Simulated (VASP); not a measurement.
**Run report: Al, workfunction calculation (part 1 of 2)**

Al (slab, 9 atoms in the cell), computed with Kohn-Sham DFT of a periodic cell, PBE, VASP PAW PBE potentials, recommended, no spin polarisation (VASP 6.6.1).

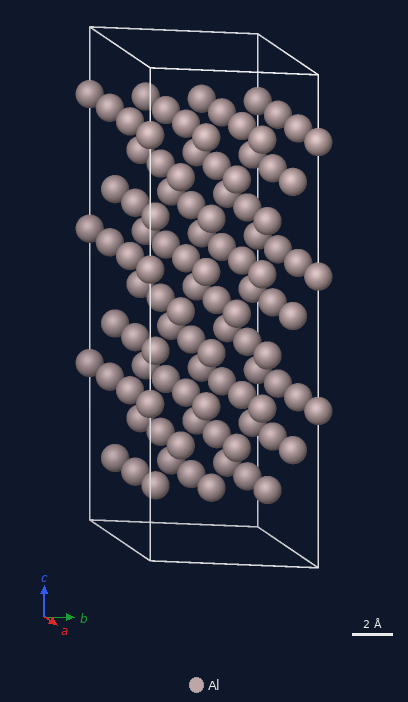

**Figure 1.** The structure as given in the input (spheres-only view of the 3 × 3 repeat of the cell, with the vacuum cut short, seen slightly off an axis).

**Results in brief**

| quantity | value |
| --- | --- |
| outcome | converged |
| electrons treated | 27 |
| free energy | −33.0037 eV |
| Fermi energy of the self-consistent step | 3.487 eV |
| gap on the k-point mesh | none (metallic) |
| largest force (length of the vector) | 0.004 eV/Å |
| hardware | 8 threads of Intel Xeon @ 2.50GHz (Skylake/Cascade Lake), 96 GiB of memory available, shared host |
| wall time | 84 s (CPU time 10 min) |
| peak memory | 0.43 GiB |

**INCAR**
```
SYSTEM = Al
PREC = Accurate
ENCUT = 520
EDIFF = 1E-6
ISMEAR = 1
SIGMA = 0.2
LREAL = .False.
LASPH = .True.
NELM = 100
ALGO = Fast
ISIF = 2
LWAVE = .False.
LCHARG = .True.
GGA = PE
LVHAR = .True.
LVACPOTAV = .True.
KPAR = 8
```

**KPOINTS**
```
Automatic mesh
0
Gamma
  18 18 1
  0 0 0
```

**POSCAR**
```
Al                                      
1.0
    2.8567113960      0.0000000000      0.0000000000
    1.4283556980      2.4739846402      0.0000000000
    0.0000000000      0.0000000000     33.6599607002
  Al            
     9
Direct
     0.3333333332999970    0.3333333332999970    0.2225303553620904
     0.6666666667000030    0.6666666667000030    0.2924475700333526
     0.0000000000000000    0.0000000000000000    0.3613484502001343
     0.3333333332999970    0.3333333332999970    0.4307335959450505
     0.6666666667000030    0.6666666667000030    0.5000000000000000
     0.0000000000000000    0.0000000000000000    0.5692664040549494
     0.3333333332999970    0.3333333332999970    0.6386515497998656
     0.6666666667000030    0.6666666667000030    0.7075524299666475
     0.0000000000000000    0.0000000000000000    0.7774696446379096
```

Launched with:
```bash
cat potpaw_PBE.64/Al/POTCAR > POTCAR
mpirun -np 8 vasp_std > vasp.out
```

**OSZICAR**
```
N       E                     dE             d eps       ncg     rms          rms(c)
DAV:   1     0.733859970685E+02    0.73386E+02   -0.91278E+03  1332   0.111E+03
DAV:   2    -0.276118628217E+02   -0.10100E+03   -0.97606E+02  1752   0.163E+02
DAV:   3    -0.334910005277E+02   -0.58791E+01   -0.55696E+01  2044   0.349E+01
DAV:   4    -0.337974454587E+02   -0.30644E+00   -0.27764E+00  2222   0.736E+00
DAV:   5    -0.338271446217E+02   -0.29699E-01   -0.26379E-01  2056   0.127E+00    0.416E+00
RMM:   6    -0.363391227725E+02   -0.25120E+01   -0.18800E+01  1828   0.655E+00    0.403E+00
RMM:   7    -0.331446534162E+02    0.31945E+01   -0.40239E+00  1703   0.383E+00    0.210E+00
RMM:   8    -0.330414915092E+02    0.10316E+00   -0.67305E-01  1680   0.238E+00    0.840E-01
RMM:   9    -0.330045647550E+02    0.36927E-01   -0.11432E-01  1736   0.125E+00    0.268E-01
RMM:  10    -0.330046907433E+02   -0.12599E-03   -0.48307E-02  1787   0.651E-01    0.169E-01
RMM:  11    -0.330039041920E+02    0.78655E-03   -0.24584E-02  1706   0.415E-01    0.804E-02
RMM:  12    -0.330028297294E+02    0.10745E-02   -0.51731E-03  1861   0.234E-01    0.453E-02
RMM:  13    -0.330029743933E+02   -0.14466E-03   -0.36715E-03  1786   0.127E-01    0.250E-02
RMM:  14    -0.330031879825E+02   -0.21359E-03   -0.11275E-03  1837   0.749E-02    0.229E-02
RMM:  15    -0.330032475418E+02   -0.59559E-04   -0.10325E-03  1654   0.647E-02    0.147E-02
RMM:  16    -0.330033395771E+02   -0.92035E-04   -0.31962E-04  1551   0.406E-02    0.591E-03
RMM:  17    -0.330034485747E+02   -0.10900E-03   -0.19721E-04  1520   0.207E-02    0.354E-03
RMM:  18    -0.330035135356E+02   -0.64961E-04   -0.12268E-04  1429   0.152E-02    0.553E-03
RMM:  19    -0.330036009667E+02   -0.87431E-04   -0.92437E-05  1432   0.125E-02    0.170E-03
RMM:  20    -0.330036154868E+02   -0.14520E-04   -0.46287E-05  1250   0.733E-03    0.209E-03
RMM:  21    -0.330036405195E+02   -0.25033E-04   -0.40281E-05  1154   0.632E-03    0.880E-04
RMM:  22    -0.330036464317E+02   -0.59122E-05   -0.24597E-05  1103   0.477E-03    0.790E-04
RMM:  23    -0.330036490274E+02   -0.25957E-05   -0.17821E-05   812   0.315E-03    0.642E-04
RMM:  24    -0.330036503111E+02   -0.12837E-05   -0.10802E-05   603   0.237E-03    0.601E-04
RMM:  25    -0.330036511950E+02   -0.88388E-06   -0.88035E-06   451   0.204E-03
   1 F= -.33003651E+02 E0= -.33004540E+02  d E =0.266655E-02
```

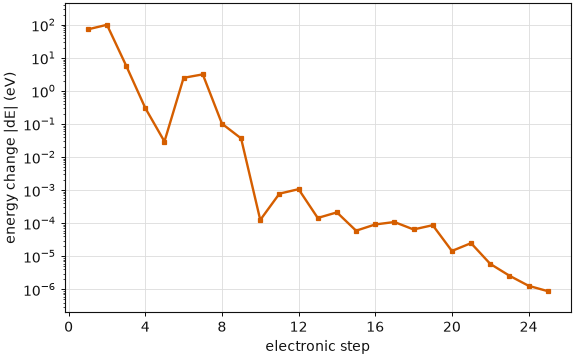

**Figure 2.** Convergence of the self-consistent field: energy change |dE| against the electronic step. It takes 25 electronic steps. The density is held fixed in the first few steps, and dE rises again when its update begins.

**Parts of OUTCAR**
```
SYSTEM = Al
   PREC = Accurate
   ENCUT = 520
   EDIFF = 1E-6
   ISMEAR = 1
   LREAL = .False.
   LASPH = .True.
   NELM = 100
   ISIF = 2
   GGA = PE

 ion  position               nearest neighbor table
   1  0.333  0.333  0.223-   2 2.87   2 2.87   2 2.87
   2  0.667  0.667  0.292-   3 2.85   3 2.85   3 2.85   1 2.87   1 2.87   1 2.87
   3  0.000  0.000  0.361-   2 2.85   2 2.85   2 2.85   4 2.86   4 2.86   4 2.86
   4  0.333  0.333  0.431-   5 2.86   5 2.86   5 2.86   3 2.86   3 2.86   3 2.86
   5  0.667  0.667  0.500-   4 2.86   4 2.86   6 2.86   6 2.86   6 2.86   4 2.86
   6  0.000  0.000  0.569-   5 2.86   5 2.86   5 2.86   7 2.86   7 2.86   7 2.86
   7  0.333  0.333  0.639-   8 2.85   8 2.85   8 2.85   6 2.86   6 2.86   6 2.86
   8  0.667  0.667  0.708-   7 2.85   7 2.85   7 2.85   9 2.87   9 2.87   9 2.87
   9  0.000  0.000  0.777-   8 2.87   8 2.87   8 2.87

  LATTYP: Found a hexagonal cell.
 ALAT       =     2.8567113960
 C/A-ratio  =    11.7827655771

  Lattice vectors:

 A1 = (  -1.4283556980,  -2.4739846402,   0.0000000000)
 A2 = (   2.8567113960,   0.0000000000,   0.0000000000)
 A3 = (   0.0000000000,   0.0000000000,  33.6599607002)

Analysis of symmetry for initial positions (statically):
=====================================================================
 Subroutine PRICEL returns:
 Original cell was already a primitive cell.

 Routine SETGRP: Setting up the symmetry group for a
 hexagonal supercell.

 Subroutine GETGRP returns: Found 12 space group operations
 (whereof  6 operations were pure point group operations)
 out of a pool of 24 trial point group operations.

The static configuration has the point symmetry C_3v.
 The point group associated with its full space group is D_3d.

Analysis of symmetry for dynamics (positions and initial velocities):
=====================================================================
 Subroutine PRICEL returns:
 Original cell was already a primitive cell.

 Routine SETGRP: Setting up the symmetry group for a
 hexagonal supercell.

 Subroutine GETGRP returns: Found 12 space group operations
 (whereof  6 operations were pure point group operations)
 out of a pool of 24 trial point group operations.

The dynamic configuration has the point symmetry C_3v.
 The point group associated with its full space group is D_3d.

 Subroutine INISYM returns: Found 12 space group operations
 (whereof  6 operations are pure point group operations),
 and found     1 'primitive' translations

----------------------------------------------------------------------------------------

                                     Primitive cell

  volume of cell :     237.8904

  direct lattice vectors                    reciprocal lattice vectors
     2.856711396  0.000000000  0.000000000     0.350052862 -0.202103114  0.000000000
     1.428355698  2.473984640  0.000000000     0.000000000  0.404206228  0.000000000
     0.000000000  0.000000000 33.659960700     0.000000000  0.000000000  0.029708888

  length of vectors
     2.856711396  2.856711396 33.659960700     0.404206228  0.404206228  0.029708888

  position of ions in fractional coordinates (direct lattice)
     0.333333333  0.333333333  0.222530355
     0.666666667  0.666666667  0.292447570
     0.000000000  0.000000000  0.361348450
     0.333333333  0.333333333  0.430733596
     0.666666667  0.666666667  0.500000000
     0.000000000  0.000000000  0.569266404
     0.333333333  0.333333333  0.638651550
     0.666666667  0.666666667  0.707552430
     0.000000000  0.000000000  0.777469645

  ion indices of the primitive-cell ions
   primitive index   ion index
                 1           1
                 2           2
                 3           3
                 4           4
                 5           5
                 6           6
                 7           7
                 8           8
                 9           9

----------------------------------------------------------------------------------------

 KPOINTS: Automatic mesh

Automatic generation of k-mesh.
 Grid dimensions read from file:
 generate k-points for:   18   18    1

 Generating k-lattice:

  Cartesian coordinates                     Fractional coordinates (reciprocal lattice)
     0.019447381 -0.011227951  0.000000000     0.055555556 -0.000000000  0.000000000
     0.000000000  0.022455902  0.000000000     0.000000000  0.055555556  0.000000000
     0.000000000  0.000000000  0.029708888     0.000000000  0.000000000  1.000000000

  Length of vectors
     0.022455902  0.022455902  0.029708888

  Shift w.r.t. Gamma in fractional coordinates (k-lattice)
     0.000000000  0.000000000  0.000000000

 Subroutine IBZKPT returns following result:
 ===========================================

 Found     37 irreducible k-points:

 Following reciprocal coordinates:
            Coordinates               Weight
  0.000000  0.000000  0.000000      1.000000
  0.055556  0.000000  0.000000      6.000000
  0.111111  0.000000  0.000000      6.000000
  0.166667  0.000000  0.000000      6.000000
  0.222222 -0.000000  0.000000      6.000000
  0.277778  0.000000  0.000000      6.000000
  0.333333  0.000000  0.000000      6.000000
  0.388889  0.000000  0.000000      6.000000
  0.444444 -0.000000  0.000000      6.000000
  0.500000 -0.000000  0.000000      3.000000
  0.111111  0.055556  0.000000      6.000000
  0.166667  0.055556  0.000000     12.000000
  0.222222  0.055556  0.000000     12.000000
  0.277778  0.055556  0.000000     12.000000
  0.333333  0.055556  0.000000     12.000000
  0.388889  0.055556  0.000000     12.000000
  0.444444  0.055556  0.000000     12.000000
  0.500000  0.055556  0.000000     12.000000
  0.222222  0.111111  0.000000      6.000000
  0.277778  0.111111  0.000000     12.000000
  0.333333  0.111111  0.000000     12.000000
  0.388889  0.111111  0.000000     12.000000
  0.444444  0.111111  0.000000     12.000000
  0.500000  0.111111  0.000000     12.000000
 [... further k-points ...]
```

(Continued in part 2 of 2.)

A second look at the settings:

The output of the VASP run above holds a warning:

```
Your highest band is occupied at some k-points! Unless you are
performing a calculation for an insulator or semiconductor, without
unoccupied bands, you have included TOO FEW BANDS!! Please increase
the parameter NBANDS in file INCAR to ensure that the highest band
is unoccupied at all k-points. It is always recommended to include
a few unoccupied bands to accelerate the convergence of
molecular-dynamics runs (even for insulators or semiconductors),
since the presence of unoccupied bands improves wavefunction
prediction and helps to suppress 'band-crossings'.
```

With 18 bands the highest one wasn't always empty. A run without an empty band can't tell whether further states should be occupied, and if they should, its results are off.

The run was repeated with this line in the INCAR, and nothing else changed:

```
NBANDS = 26
```

The warning no longer appears.

|  | first run | second run |
| --- | --- | --- |
| energy per atom, σ → 0 (eV) | -3.6672 | -3.6672 |

Here the values hardly move, which could only be known by checking.

Both runs used VASP 6.6.1, the later one in a build with local bug fixes. The second took 5.3 min on one core of an Intel Xeon 6975P-C, on a shared host.
